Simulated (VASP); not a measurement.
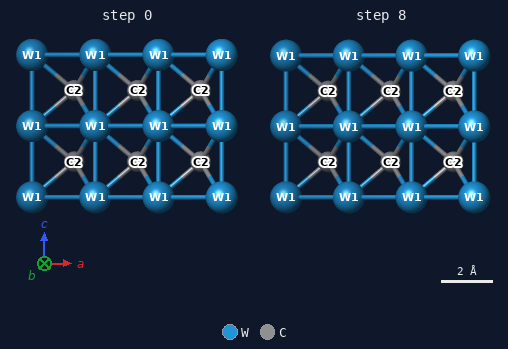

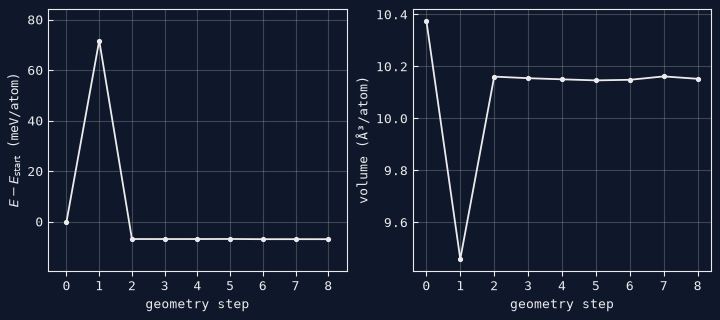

First and last geometry of a relaxation of solid WC (set up in P-6m2), with the history of the run. A ball-and-stick model of the cell of the calculation, repeated 3 × 1 × 2 with one cell outlined, seen along the b axis.

The run lets cell and atoms move.

Level of theory: VASP, Kohn-Sham DFT of a periodic cell, PBE, VASP PAW PBE potentials, recommended.

Input file:
```
SYSTEM = WC
  PREC = Accurate
  ENCUT = 250
  EDIFF = 1E-7
  ISMEAR = 0
  SIGMA = 0.1
  LREAL = .False.
  LASPH = .True.
  NELM = 60
  ALGO = Fast
  ISIF = 3
  LWAVE = .False.
  LCHARG = .False.
  GGA = PE
  IBRION = 2
  NSW = 80
  EDIFFG = -0.002
```

Command:
```bash
cat potpaw_PBE.64/W_sv/POTCAR potpaw_PBE.64/C/POTCAR > POTCAR
mpirun -np 1 vasp_std > vasp.out
```

What do the curves and the structures tell?

Answer. It converged. Over 8 geometry steps the energy falls by 6.9 meV per atom. All forces vanish by symmetry, so only the cell relaxes. The pressure goes from −9.73 to 0.01 GPa. The atoms keep their places relative to the cell (all moves are under 0.005 Å). Cell: a 2.906 → 2.884 Å (−0.8 %), b 2.907 → 2.884 Å (−0.8 %), c 2.837 → 2.820 Å (−0.6 %). Volume −2.2 %. Among the contacts that change: W1–W1 2.906 → 2.884 Å, W1–W1 (another image) 2.837 → 2.820 Å, W1–C2 2.197 → 2.182 Å. The space group stays P-6m2 (No. 187). At step 1 the optimiser overshot: the energy rose above the start, and later steps came back. It ran on 1 thread of Intel(R) Xeon(R) Platinum 8488C (Sapphire Rapids), with other jobs on the host.

```
step  E − E(0), meV/atom  pressure, GPa  volume, Å³/atom
   0                0.00          -9.73           10.376
   1               71.73          38.45            9.459
   2               -6.86          -0.30           10.161
   3               -6.87          -0.02           10.155
   4               -6.87           0.18           10.150
   5               -6.84           0.20           10.146
   6               -6.92           0.19           10.149
   7               -6.91          -0.42           10.162
   8               -6.93           0.01           10.152
```

The PBE cell relaxation behind this (2 atoms in its input) took 69 s of wall time on one MPI rank of Intel Xeon Platinum 8488C (Sapphire Rapids). The machine was shared with other jobs.

Checking the settings:

A setting needs another look in the VASP run above. ENCUT = 250 eV lies below the default cutoff (ENMAX) of the C potential. An incomplete basis shows most in the stress, where it acts as a false pressure (Pulay stress), and so also in a relaxed cell. The usual choice for stresses is about 1.3 times the largest ENMAX.

So the calculation was run again with this line in the INCAR, and nothing else changed:

```
ENCUT = 520
```

|  | first run | second run |
| --- | --- | --- |
| relaxed volume per atom (Å³) | 10.15 | 10.55 |
| relaxed length of the first cell vector (Å) | 2.884 | 2.924 |
| relaxed length of the third cell vector (Å) | 2.820 | 2.850 |

With the change the relaxed volume per atom grows by 0.40 Å³ (3.9 %). As far as this setting goes, the second run's values are the better ones. The other settings and the input cell are as before, and weren't tested.

Both runs used VASP 6.6.1, the later one in a build with local bug fixes that don't change this comparison. The second took 122 s on one core of an Intel Xeon 6975P-C, on a shared host.
